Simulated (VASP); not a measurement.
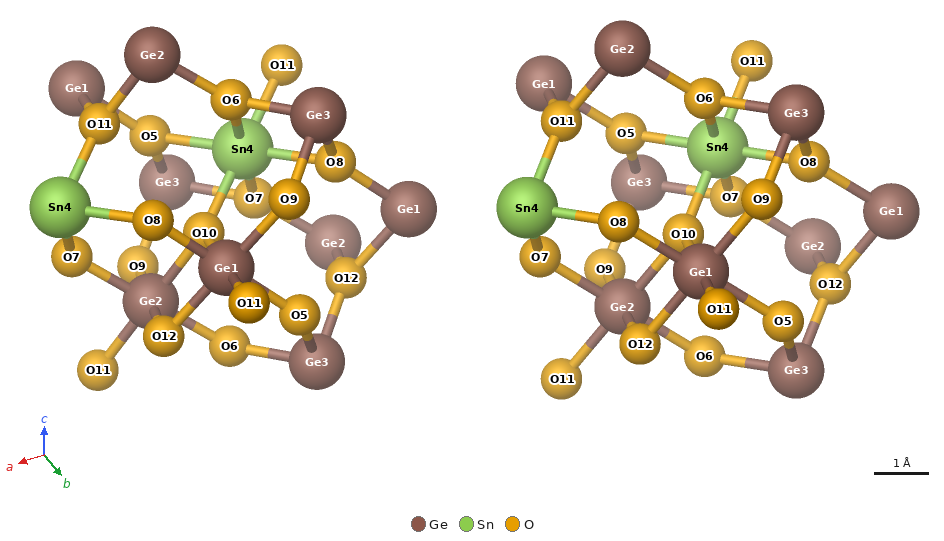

Two geometries of crystalline SnGe₃O₈ (a generated structure, set up in C2/m), drawn at one scale. One is the start of a relaxation, the other its converged end. A ball-and-stick model of the atoms within 4.2 Å of the atom that moves most (axes of the cell of the calculation), seen from a free direction.

The calculation used Kohn-Sham DFT of a periodic cell, LDA, VASP PAW LDA potentials, recommended (VASP 6.6.1). (plane-wave cutoff 300 eV; k-point mesh 4 × 4 × 4; occupations gaussian; smearing width 0.02 eV; no spin polarisation)

Q: Which one is relaxed?

A: The left one is the relaxed one. The run lets cell and atoms move. The largest moves relative to the cell, 0.13 Å, are those of O10 and O11. O10 goes roughly along +a. Ge and Sn stay in place. The volume changes by −11.9 %, with a 4.465 → 4.284 Å (−4.1 %), b = c 5.383 → 5.149 Å (−4.3 %), α 112.1° → 111.6°, β 90.0° → 90.4°, γ 90.0° → 89.6°. Among the contacts that change: Ge1–O5 1.932 → 1.790 Å, Ge3–O5 1.939 → 1.814 Å, Ge1–O10 1.939 → 1.821 Å, Ge3–O12 1.932 → 1.831 Å. Bond angles that change, for instance: Ge1–O8–Ge3 129.2° → 135.7°, O5–Ge3–O7 78.4° → 84.6°, O5–Ge3–O6 101.6° → 95.4°. The space group stays C2/m (No. 12). Over 23 geometry steps the energy falls by 298 meV per atom. The largest force component goes from 2.5 to 0.0076 eV/Å. The pressure goes from −50.66 to 0.04 GPa. At step 1 the optimiser overshot: the energy rose above the start, and later steps came back. The volume changes by over a tenth within one run on a fixed set of plane waves, so the end point should be relaxed again from the new cell.

The LDA cell relaxation behind this (12 atoms in its input) needed 5.6 min (wall time) on 4 MPI ranks of Intel Xeon Platinum 8488C (Sapphire Rapids). The command was `mpirun -np 4 vasp_std > vasp.out`. The host was shared, so the time is rough.

Refining the calculation:

There is a fault in the input of the VASP run above. ENCUT = 300 eV lies below the default cutoff (ENMAX) of the O potential. An incomplete basis shows most in the stress, where it acts as a false pressure (Pulay stress), and so also in a relaxed cell. The usual choice for stresses is about 1.3 times the largest ENMAX.

So the calculation was run again with this line in the INCAR, all else as before:

```
ENCUT = 520
```

|  | first run | second run |
| --- | --- | --- |
| relaxed volume per atom (Å³) | 8.80 | 9.85 |
| relaxed length of the first cell vector (Å) | 4.284 | 4.481 |
| relaxed length of the second cell vector (Å) | 5.149 | 5.346 |
| relaxed length of the third cell vector (Å) | 5.149 | 5.346 |
| gap on the k mesh (eV) | 2.95 | 1.48 |

With the change the gap falls by 1.47 eV and the relaxed volume per atom grows by 1.05 Å³ (12 %). As far as this setting goes, the second run's values are the better ones. The other settings and the input cell are as before, and weren't tested. The table's cell vectors are those of the input file, which needn't be the axes named or drawn above.

Both runs used VASP 6.6.1, the later one in a build with local bug fixes that don't change this comparison. The second took 66 min on one core of an Intel Xeon Platinum 8375C, on a shared host.
